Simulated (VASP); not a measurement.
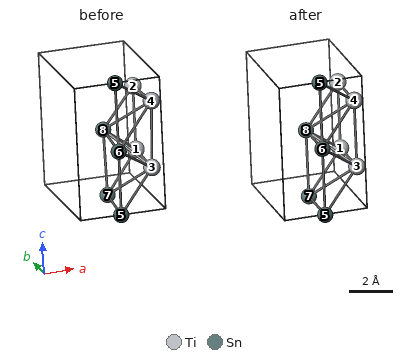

The structure of a crystal of TiSn (a generated structure, set up in P1) before (left) and after (right) a relaxation, at one scale.

The picture is a ball-and-stick view of the cell of the calculation, reduced to other axes, seen slightly off an axis. Lengths and directions refer to the drawn axes.

The run lets cell and atoms move.

Method: Kohn-Sham DFT of a periodic cell, PBE, VASP PAW PBE potentials, recommended in VASP 6.6.1.

Input file:
```
SYSTEM = TiSn
  ALGO = Fast
  EDIFF = 1E-5
  EDIFFG = -0.03
  ENCUT = 520
  GGA = PE
  IBRION = 2
  ISIF = 3
  ISMEAR = 0
  ISYM = 0
  KPAR = 4
  LASPH = .True.
  LCHARG = .False.
  LREAL = Auto
  LWAVE = .False.
  NELM = 80
  NSW = 110
  PREC = Normal
  SIGMA = 0.15
```

Run as
```bash
cat potpaw_PBE.64/Ti_sv/POTCAR potpaw_PBE.64/Sn_d/POTCAR > POTCAR
mpirun -np 4 vasp_std > vasp.out
```

Q: Describe what moved and what it gained.

A: The atom that moves furthest relative to the cell is Sn7 (0.17 Å roughly along [−3 0 −1]). Largest moves by element: Sn 0.17 Å, Ti 0.12 Å. The drawn cell changes as follows: a 4.193 → 4.108 Å (−2.0 %), b 6.215 → 6.288 Å (+1.2 %), c 6.275 → 6.285 Å (+0.2 %), α 80.0° → 79.8°, β 86.7° → 85.9°, γ 89.3° → 86.0°; the volume changes by −1.0 %. Among the contacts that change: Ti2–Sn7 3.187 → 2.881 Å, Ti1–Sn8 3.126 → 2.882 Å, Ti2–Sn5 3.224 → 3.029 Å, Ti3–Sn7 2.681 → 2.875 Å. Within 0.06 Å the space group is P1 at the start and C2/m at the end; at a tighter tolerance it can be lower. The energy falls by 63.1 meV per atom in 16 geometry steps. The largest force component goes from 1.5 to 0.024 eV/Å. Pressure: 0.19 GPa at the start and −0.06 GPa at the end.

Run time: the PBE cell relaxation behind this (8 atoms in its input) took 25 min of wall time on 4 MPI ranks of Intel Xeon Platinum 8559C (Emerald Rapids). The host was shared with other jobs, which can slow a run.

A closer look at the VASP input:

The output of the VASP run above holds a warning:

```
You have a (more or less) 'small supercell' and for smaller cells
it is recommended to use the reciprocal-space projection scheme!
The real-space optimization is not efficient for small cells and it
is also less accurate ...
Therefore, set LREAL=.FALSE. in the INCAR file.
```

LREAL = Auto evaluates the projectors on a real-space grid. That approximation is meant to save time in large cells, and LREAL = .FALSE. avoids its error.

The run was repeated with this line in the INCAR, and nothing else changed:

```
LREAL = .FALSE.
```

The warning no longer appears.

|  | first run | second run |
| --- | --- | --- |
| relaxed length of the first cell vector (Å) | 6.288 | 6.283 |
| relaxed length of the second cell vector (Å) | 6.285 | 6.285 |
| relaxed length of the third cell vector (Å) | 4.108 | 4.111 |

Here the values hardly move, which could only be known by checking. The table's cell vectors are those of the input file, which needn't be the axes named or drawn above.

Both runs used VASP 6.6.1, the later one in a build with local bug fixes. The second took 83 min on one core of an Intel Xeon 6975P-C, on a shared host.
